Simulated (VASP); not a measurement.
# Be2Al5: geometry relaxation (part 1 of 3)

- system: Be2Al5 (7 atoms in the cell)
- method: Kohn-Sham DFT of a periodic cell, PBEsol, VASP PAW PBE potentials, recommended, no spin polarisation (VASP 6.6.1)

The structure was built on a prototype by a generator; it need not be a known phase. It belongs to a series of runs on one base structure; here: xc = PBEsol.

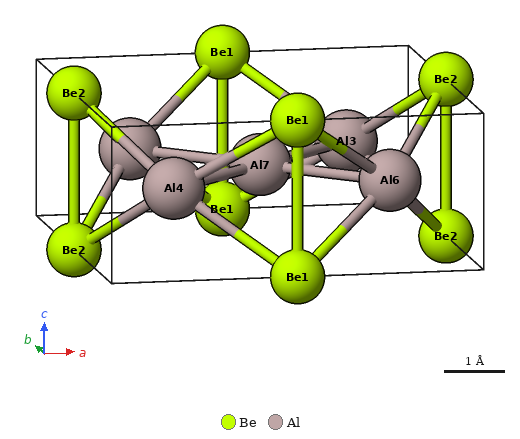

Fig. 1: The structure as given in the input (ball-and-stick view of the cell of the calculation, seen slightly off an axis; atoms are numbered from 1 in the order of the input). Near neighbours in the crystal (not all of them lie inside the picture): Be has 8 Al at 2.66 Å and 2 Be at 2.69 Å; Al has 5 Al at 2.64 to 2.69 Å and 4 Be at 2.66 Å; Al has 6 Al at 2.64 to 2.69 Å.

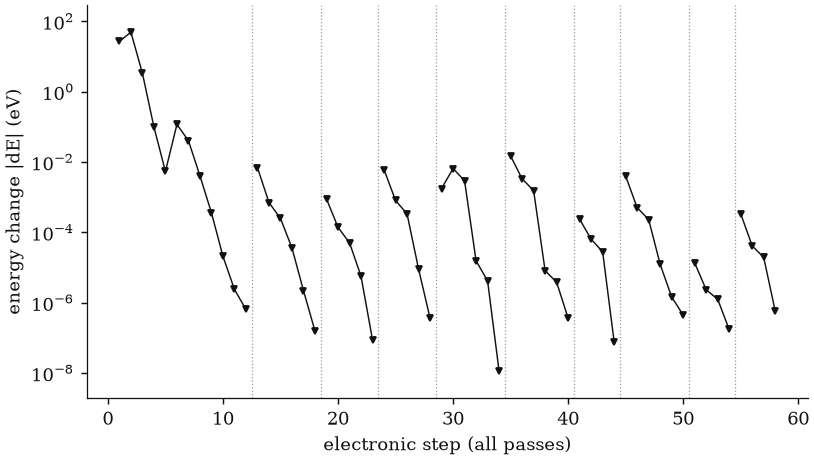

Fig. 2: Convergence of the self-consistent field: energy change |dE| against the electronic step. Each stretch between dotted lines is the SCF of one geometry step of a relaxation. The 10 ionic steps take 4 to 12 electronic steps each. The density is held fixed in the first few steps, and dE rises again when its update begins.

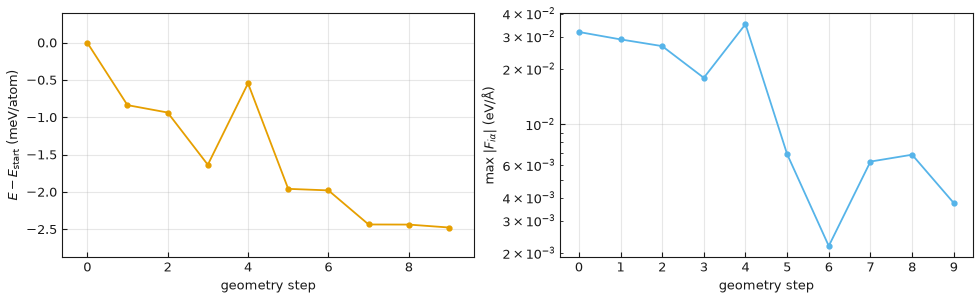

Fig. 3: Progress of the relaxation, step by step (steps are counted from 0).

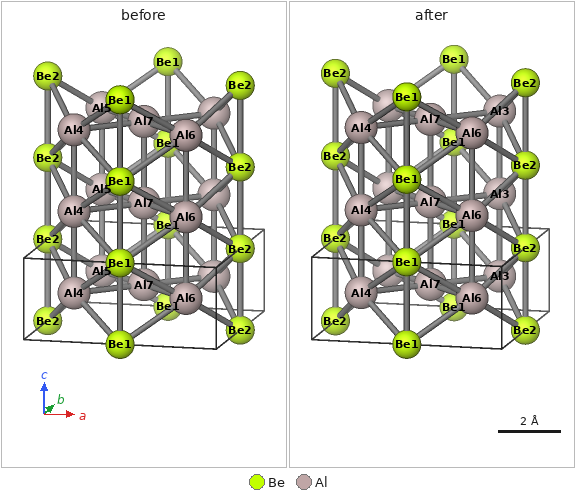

Fig. 4: Before (left) and after (right) the relaxation, at one scale (ball-and-stick view of the cell of the calculation, repeated 1 × 1 × 3, seen slightly off an axis). Over 9 geometry steps the energy falls by 2.5 meV per atom. The largest force component goes from 0.032 to 0.0037 eV/Å. The largest moves relative to the cell, 0.009 Å, are those of Al3, Al4, Al5 and Al6. Be stays in place. The volume changes by −1.5 %, with a = b 6.411 → 6.327 Å (−1.3 %), c 2.688 → 2.719 Å (+1.2 %). Distances before and after: Al3–Al5 2.684 → 2.636 Å, Al3–Al3 2.688 → 2.719 Å, Be1–Be1 2.688 → 2.719 Å, Al3–Al7 2.635 → 2.610 Å. The space group stays P4/mmm (No. 123). (Atoms are counted from 1 in the order of the input.)

The input and output of the run follow.

### INCAR
```
ALGO = Normal
EDIFF = 1E-6
EDIFFG = -0.02
ENCUT = 600
GGA = PS
IBRION = 2
ISIF = 3
ISMEAR = -1
LASPH = T
LCHARG = F
LREAL = F
LWAVE = F
NELM = 80
NSW = 60
PREC = Accurate
SIGMA = 0.05
```

### KPOINTS
```
k-points
0
Gamma
  3 3 7
```

### POSCAR
```
Be2Al5
1.0
    6.4105600000      0.0000000000      0.0000000000
    0.0000000000      6.4105600000      0.0000000000
    0.0000000000      0.0000000000      2.6880600000
Be Al
2 5
Direct
    0.5000000000      0.0000000000      0.0000000000
    0.0000000000      0.5000000000      0.0000000000
    0.7906600000      0.7906600000      0.5000000000
    0.2093400000      0.2093400000      0.5000000000
    0.2093400000      0.7906600000      0.5000000000
    0.7906600000      0.2093400000      0.5000000000
    0.5000000000      0.5000000000      0.5000000000
```

Launched with:
```bash
cat potpaw_PBE.64/Be/POTCAR potpaw_PBE.64/Al/POTCAR > POTCAR
mpirun -np 1 vasp_std > vasp.out
```

### OSZICAR
```
N       E                     dE             d eps       ncg     rms          rms(c)
DAV:   1     0.265840624080E+02    0.26584E+02   -0.73187E+03   312   0.128E+03
DAV:   2    -0.222758274001E+02   -0.48860E+02   -0.47129E+02   378   0.153E+02
DAV:   3    -0.256000506408E+02   -0.33242E+01   -0.32215E+01   457   0.386E+01
DAV:   4    -0.256981301044E+02   -0.98079E-01   -0.92850E-01   372   0.520E+00
DAV:   5    -0.257034850142E+02   -0.53549E-02   -0.52376E-02   418   0.103E+00    0.315E+00
DAV:   6    -0.255870238563E+02    0.11646E+00   -0.15756E-01   377   0.189E+00    0.176E+00
DAV:   7    -0.255469623794E+02    0.40061E-01   -0.55875E-02   382   0.124E+00    0.418E-01
DAV:   8    -0.255429426627E+02    0.40197E-02   -0.56201E-03   365   0.576E-01    0.132E-01
DAV:   9    -0.255425857348E+02    0.35693E-03   -0.66743E-04   407   0.181E-01    0.875E-02
DAV:  10    -0.255425651505E+02    0.20584E-04   -0.87739E-05   362   0.577E-02    0.142E-02
DAV:  11    -0.255425627907E+02    0.23598E-05   -0.79449E-06   362   0.218E-02    0.890E-03
DAV:  12    -0.255425621545E+02    0.63627E-06   -0.14475E-06   191   0.763E-03
   1 F= -.25542562E+02 E0= -.25525095E+02  d E =-.255426E+02
       N       E                     dE             d eps       ncg     rms          rms(c)
DAV:   1    -0.255494036011E+02   -0.68408E-02   -0.55471E-02   327   0.159E+00    0.194E-01
DAV:   2    -0.255487065479E+02    0.69705E-03   -0.18010E-03   387   0.333E-01    0.847E-02
DAV:   3    -0.255484603135E+02    0.24623E-03   -0.36339E-04   362   0.110E-01    0.361E-02
DAV:   4    -0.255484248054E+02    0.35508E-04   -0.37108E-05   382   0.391E-02    0.200E-02
DAV:   5    -0.255484226283E+02    0.21772E-05   -0.47949E-06   347   0.143E-02    0.745E-03
DAV:   6    -0.255484227836E+02   -0.15531E-06   -0.48351E-07   171   0.515E-03
   2 F= -.25548423E+02 E0= -.25532169E+02  d E =-.586063E-02
       N       E                     dE             d eps       ncg     rms          rms(c)
DAV:   1    -0.255493095236E+02   -0.88690E-03   -0.11350E-02   327   0.720E-01    0.881E-02
DAV:   2    -0.255491714580E+02    0.13807E-03   -0.34612E-04   387   0.149E-01    0.383E-02
DAV:   3    -0.255491214798E+02    0.49978E-04   -0.76399E-05   362   0.501E-02    0.159E-02
DAV:   4    -0.255491158923E+02    0.55876E-05   -0.70973E-06   362   0.177E-02    0.853E-03
DAV:   5    -0.255491159786E+02   -0.86336E-07   -0.75783E-07   166   0.628E-03
   3 F= -.25549116E+02 E0= -.25533687E+02  d E =-.655382E-02
       N       E                     dE             d eps       ncg     rms          rms(c)
DAV:   1    -0.255551558295E+02   -0.60399E-02   -0.56999E-02   352   0.140E+00    0.163E-01
DAV:   2    -0.255543577748E+02    0.79805E-03   -0.18312E-03   362   0.322E-01    0.907E-02
DAV:   3    -0.255540249212E+02    0.33285E-03   -0.58668E-04   362   0.127E-01    0.206E-02
DAV:   4    -0.255540158976E+02    0.90236E-05   -0.40115E-05   380   0.432E-02    0.834E-03
DAV:   5    -0.255540155389E+02    0.35868E-06   -0.21930E-06   229   0.105E-02
   4 F= -.25554016E+02 E0= -.25541979E+02  d E =-.489956E-02
       N       E                     dE             d eps       ncg     rms          rms(c)
DAV:   1    -0.255557606123E+02   -0.17447E-02   -0.50281E-01   352   0.423E+00    0.469E-01
DAV:   2    -0.255492833812E+02    0.64772E-02   -0.14690E-02   362   0.949E-01    0.258E-01
DAV:   3    -0.255463958171E+02    0.28876E-02   -0.57730E-03   367   0.397E-01    0.435E-02
DAV:   4    -0.255463804471E+02    0.15370E-04   -0.27989E-04   372   0.129E-01    0.215E-02
DAV:   5    -0.255463763087E+02    0.41384E-05   -0.14370E-05   370   0.274E-02    0.969E-03
DAV:   6    -0.255463762976E+02    0.11144E-07   -0.18414E-06   216   0.893E-03
   5 F= -.25546376E+02 E0= -.25538696E+02  d E =0.273968E-02
       N       E                     dE             d eps       ncg     rms          rms(c)
DAV:   1    -0.255611185040E+02   -0.14742E-01   -0.26056E-01   352   0.305E+00    0.338E-01
DAV:   2    -0.255578176690E+02    0.33008E-02   -0.77412E-03   362   0.683E-01    0.185E-01
DAV:   3    -0.255562861567E+02    0.15315E-02   -0.31274E-03   367   0.291E-01    0.304E-02
DAV:   4    -0.255562780542E+02    0.81025E-05   -0.14447E-04   387   0.935E-02    0.164E-02
DAV:   5    -0.255562742902E+02    0.37640E-05   -0.69843E-06   360   0.191E-02    0.736E-03
DAV:   6    -0.255562739290E+02    0.36119E-06   -0.87618E-07   176   0.618E-03
   6 F= -.25556274E+02 E0= -.25546241E+02  d E =-.715795E-02
       N       E                     dE             d eps       ncg     rms          rms(c)
DAV:   1    -0.255565087312E+02   -0.23444E-03   -0.49660E-03   352   0.418E-01    0.471E-02
DAV:   2    -0.255564456841E+02    0.63047E-04   -0.14220E-04   362   0.937E-02    0.257E-02
DAV:   3    -0.255564179036E+02    0.27780E-04   -0.59155E-05   362   0.399E-02    0.416E-03
DAV:   4    -0.255564179801E+02   -0.76558E-07   -0.26968E-06   312   0.129E-02
   7 F= -.25556418E+02 E0= -.25546876E+02  d E =-.730200E-02
       N       E                     dE             d eps       ncg     rms          rms(c)
DAV:   1    -0.255603569731E+02   -0.39391E-02   -0.45613E-02   362   0.133E+00    0.156E-01
DAV:   2    -0.255598572380E+02    0.49974E-03   -0.95098E-04   362   0.244E-01    0.710E-02
DAV:   3    -0.255596282030E+02    0.22904E-03   -0.38808E-04   357   0.102E-01    0.229E-02
DAV:   4    -0.255596159949E+02    0.12208E-04   -0.28017E-05   367   0.343E-02    0.106E-02
DAV:   5    -0.255596145558E+02    0.14391E-05   -0.13563E-06   191   0.927E-03    0.526E-03
DAV:   6    -0.255596141146E+02    0.44122E-06   -0.29774E-07   166   0.502E-03
   8 F= -.25559614E+02 E0= -.25550661E+02  d E =-.319613E-02
       N       E                     dE             d eps       ncg     rms          rms(c)
DAV:   1    -0.255596279674E+02   -0.13412E-04   -0.18294E-04   362   0.854E-02    0.937E-03
DAV:   2    -0.255596256536E+02    0.23138E-05   -0.38744E-06   317   0.155E-02    0.440E-03
DAV:   3    -0.255596244147E+02    0.12389E-05   -0.15247E-06   186   0.677E-03    0.145E-03
DAV:   4    -0.255596242432E+02    0.17152E-06   -0.19731E-07   161   0.374E-03
   9 F= -.25559624E+02 E0= -.25550701E+02  d E =-.320626E-02
       N       E                     dE             d eps       ncg     rms          rms(c)
DAV:   1    -0.255599590432E+02   -0.33463E-03   -0.30427E-03   352   0.338E-01    0.386E-02
DAV:   2    -0.255599179821E+02    0.41061E-04   -0.82149E-05   367   0.709E-02    0.199E-02
DAV:   3    -0.255598988914E+02    0.19091E-04   -0.35198E-05   367   0.311E-02    0.446E-03
DAV:   4    -0.255598983166E+02    0.57474E-06   -0.15770E-06   199   0.102E-02
  10 F= -.25559898E+02 E0= -.25550724E+02  d E =-.274073E-03
```

### Parts of OUTCAR
```
EDIFF = 1E-6
   EDIFFG = -0.02
   ENCUT = 600
   GGA = PS
   IBRION = 2
   ISIF = 3
   ISMEAR = -1
   LASPH = T
   LREAL = F
   NELM = 80
   NSW = 60
   PREC = Accurate

 ion  position               nearest neighbor table
   1  0.500  0.000  0.000-   3 2.66   4 2.66   5 2.66   6 2.66   3 2.66   4 2.66   5 2.66   6 2.66

   2  0.000  0.500  0.000-   3 2.66   4 2.66   5 2.66   6 2.66   3 2.66   4 2.66   5 2.66   6 2.66

   3  0.791  0.791  0.500-   7 2.64   2 2.66   1 2.66   1 2.66   2 2.66   6 2.68   5 2.68
   4  0.209  0.209  0.500-   7 2.64   2 2.66   1 2.66   1 2.66   2 2.66   6 2.68   5 2.68
   5  0.209  0.791  0.500-   7 2.64   2 2.66   1 2.66   1 2.66   2 2.66   4 2.68   3 2.68
   6  0.791  0.209  0.500-   7 2.64   2 2.66   1 2.66   1 2.66   2 2.66   4 2.68   3 2.68
   7  0.500  0.500  0.500-   3 2.64   4 2.64   5 2.64   6 2.64

  LATTYP: Found a simple tetragonal cell.
 ALAT       =     6.4105600000
 C/A-ratio  =     0.4193175011

  Lattice vectors:

 A1 = (   6.4105600000,   0.0000000000,   0.0000000000)
 A2 = (   0.0000000000,   6.4105600000,   0.0000000000)
 A3 = (   0.0000000000,   0.0000000000,   2.6880600000)

Analysis of symmetry for initial positions (statically):
=====================================================================
 Subroutine PRICEL returns:
 Original cell was already a primitive cell.

 Routine SETGRP: Setting up the symmetry group for a
 simple tetragonal supercell.

 Subroutine GETGRP returns: Found 16 space group operations
 (whereof 16 operations were pure point group operations)
 out of a pool of 16 trial point group operations.

The static configuration has the point symmetry D_4h.

Analysis of symmetry for dynamics (positions and initial velocities):
=====================================================================
 Subroutine PRICEL returns:
 Original cell was already a primitive cell.

 Routine SETGRP: Setting up the symmetry group for a
 simple tetragonal supercell.

 Subroutine GETGRP returns: Found 16 space group operations
 (whereof 16 operations were pure point group operations)
 out of a pool of 16 trial point group operations.

The dynamic configuration has the point symmetry D_4h.

 Subroutine INISYM returns: Found 16 space group operations
 (whereof 16 operations are pure point group operations),
 and found     1 'primitive' translations

----------------------------------------------------------------------------------------

                                     Primitive cell

  volume of cell :     110.4666

  direct lattice vectors                    reciprocal lattice vectors
     6.410560000  0.000000000  0.000000000     0.155992612  0.000000000  0.000000000
     0.000000000  6.410560000  0.000000000     0.000000000  0.155992612  0.000000000
     0.000000000  0.000000000  2.688060000     0.000000000  0.000000000  0.372015506

  length of vectors
     6.410560000  6.410560000  2.688060000     0.155992612  0.155992612  0.372015506

  position of ions in fractional coordinates (direct lattice)
     0.500000000  0.000000000  0.000000000
     0.000000000  0.500000000  0.000000000
     0.790660000  0.790660000  0.500000000
     0.209340000  0.209340000  0.500000000
     0.209340000  0.790660000  0.500000000
     0.790660000  0.209340000  0.500000000
     0.500000000  0.500000000  0.500000000

  ion indices of the primitive-cell ions
   primitive index   ion index
                 1           1
                 2           2
                 3           3
                 4           4
                 5           5
                 6           6
                 7           7

----------------------------------------------------------------------------------------

 KPOINTS: k-points

Automatic generation of k-mesh.
 Grid dimensions read from file:
 generate k-points for:    3    3    7

 Generating k-lattice:

  Cartesian coordinates                     Fractional coordinates (reciprocal lattice)
     0.051997537  0.000000000  0.000000000     0.333333333  0.000000000  0.000000000
     0.000000000  0.051997537  0.000000000     0.000000000  0.333333333  0.000000000
     0.000000000  0.000000000  0.053145072     0.000000000  0.000000000  0.142857143

  Length of vectors
     0.051997537  0.051997537  0.053145072

  Shift w.r.t. Gamma in fractional coordinates (k-lattice)
     0.000000000  0.000000000  0.000000000

 Subroutine IBZKPT returns following result:
 ===========================================

 Found     12 irreducible k-points:

 Following reciprocal coordinates:
            Coordinates               Weight
  0.000000  0.000000  0.000000      1.000000
  0.333333  0.000000  0.000000      4.000000
  0.333333  0.333333  0.000000      4.000000
  0.000000  0.000000  0.142857      2.000000
  0.333333  0.000000  0.142857      8.000000
  0.333333  0.333333  0.142857      8.000000
  0.000000  0.000000  0.285714      2.000000
  0.333333  0.000000  0.285714      8.000000
  0.333333  0.333333  0.285714      8.000000
  0.000000  0.000000  0.428571      2.000000
  0.333333  0.000000  0.428571      8.000000
  0.333333  0.333333  0.428571      8.000000
```

(Continued in part 2 of 3.)

The PBEsol cell relaxation behind this (7 atoms in its input) took 52 s of wall time on one MPI rank of Intel Xeon 6975P-C (Granite Rapids). The host was shared with other jobs, which can slow a run.

A second look at the settings:

There is a warning in the output of the VASP run above:

```
Your highest band is occupied at some k-points! Unless you are
performing a calculation for an insulator or semiconductor, without
unoccupied bands, you have included TOO FEW BANDS!! Please increase
the parameter NBANDS in file INCAR to ensure that the highest band
is unoccupied at all k-points. It is always recommended to include
a few unoccupied bands to accelerate the convergence of
molecular-dynamics runs (even for insulators or semiconductors),
since the presence of unoccupied bands improves wavefunction
prediction and helps to suppress 'band-crossings'.
```

With 13 bands the highest one wasn't always empty. A run without an empty band can't tell whether further states should be occupied, and if they should, its results are off.

So the calculation was run again with this line in the INCAR, all else as before:

```
NBANDS = 19
```

The warning no longer appears.

|  | first run | second run |
| --- | --- | --- |
| energy per atom, σ → 0 (eV) | -3.6501 | -3.6501 |
| relaxed length of the first cell vector (Å) | 6.327 | 6.327 |
| relaxed length of the third cell vector (Å) | 2.719 | 2.719 |

Here the values hardly move, which could only be known by checking.

Both runs used VASP 6.6.1, the later one in a build with local bug fixes. The second took 77 s on one core of an Intel Xeon 6975P-C, on a shared host.
